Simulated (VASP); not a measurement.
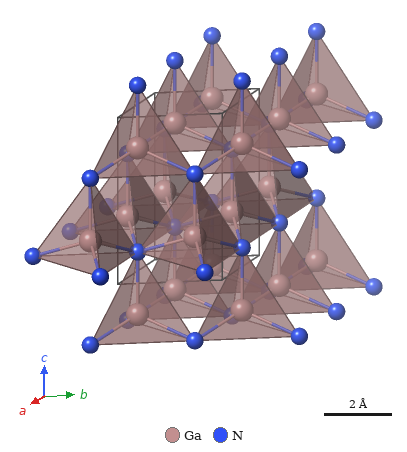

A crystal of GaN (set up in P6_3mc), before the relaxation. The picture is a polyhedral view of the cell of the calculation, repeated 3 × 2 × 1 with one cell outlined, seen slightly off an axis.

The run lets cell and atoms move.

Level of theory: Kohn-Sham DFT of a periodic cell, PBE, VASP PAW PBE potentials, recommended in VASP 6.6.1.

Input
```
SYSTEM = GaN
PREC = Accurate ; ENCUT = 250
EDIFF = 1E-7 ; ISMEAR = 0
SIGMA = 0.02 ; LREAL = .FALSE.
LASPH = .TRUE. ; NELM = 80
ALGO = Normal ; ISIF = 3
LWAVE = .FALSE. ; LCHARG = .FALSE.
GGA = PE ; IBRION = 2
NSW = 80 ; EDIFFG = -0.002
```

Run as
```bash
cat potpaw_PBE.64/Ga_d/POTCAR potpaw_PBE.64/N/POTCAR > POTCAR
mpirun -np 1 vasp_std > vasp.out
```

The structure:
```
Ga N
1.0
     3.18000    0.00000    0.00000
    -1.59000    2.75396    0.00000
     0.00000    0.00000    5.16600
Ga N
2 2
Direct
  0.33333 0.66667 0.00000
  0.66667 0.33333 0.50000
  0.33333 0.66667 0.37500
  0.66667 0.33333 0.87500
```

Predict the outcome.

Answer. No atom moves by more than 0.005 Å relative to the cell. The volume changes by −10.3 %, with a = b 3.180 → 3.064 Å (−3.6 %), c 5.166 → 4.992 Å (−3.4 %). Near-neighbour distances that change, for instance: Ga–N 1.946 → 1.874 Å. The space group stays P6_3mc (No. 186). Over 13 geometry steps the energy falls by 138 meV per atom. The largest force component goes from 0.13 to 0.0017 eV/Å. Pressure: −35.75 GPa at the start and 0.01 GPa at the end. At step 1 the optimiser overshot: the energy rose above the start, and later steps came back. The volume changes by over a tenth within one run on a fixed set of plane waves, so the end point should be relaxed again from the new cell. It ran on 1 thread of Intel(R) Xeon(R) Platinum 8259CL CPU @ 2.50GHz (Skylake/Cascade Lake), on a shared host.

The end point in the same view:

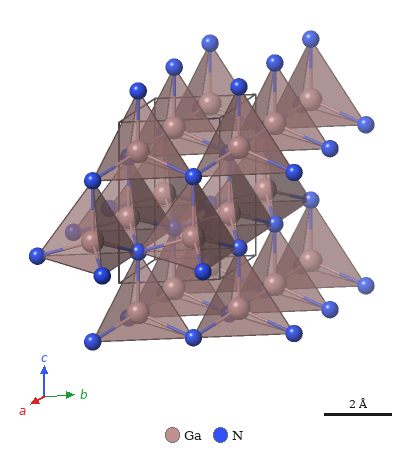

Run time: the PBE cell relaxation behind this (4 atoms in its input) took 2.4 min (wall time) on one MPI rank of Intel Xeon Platinum 8259CL (Skylake/Cascade Lake). The machine was shared, so the time is rough.

Checking the settings:

There is a fault in the input of the VASP run above. ENCUT = 250 eV lies below the default cutoff (ENMAX) of the N potential. An incomplete basis shows most in the stress, where it acts as a false pressure (Pulay stress), and so also in a relaxed cell. The usual choice for stresses is about 1.3 times the largest ENMAX.

The run was repeated with this line in the INCAR, all else as before:

```
ENCUT = 520
```

|  | first run | second run |
| --- | --- | --- |
| relaxed volume per atom (Å³) | 10.15 | 11.76 |
| relaxed length of the first cell vector (Å) | 3.064 | 3.219 |
| relaxed length of the third cell vector (Å) | 4.992 | 5.244 |
| gap on the k mesh (eV) | 2.35 | 1.71 |

With the change the relaxed volume per atom grows by 1.61 Å³ (16 %) and the gap falls by 0.64 eV. As far as this setting goes, the second run's values are the better ones. The other settings and the input cell are as before, and weren't tested.

Both runs used VASP 6.6.1, the later one in a build with local bug fixes that don't change this comparison. The second took 182 s on one core of an Intel Xeon 6975P-C, on a shared host.
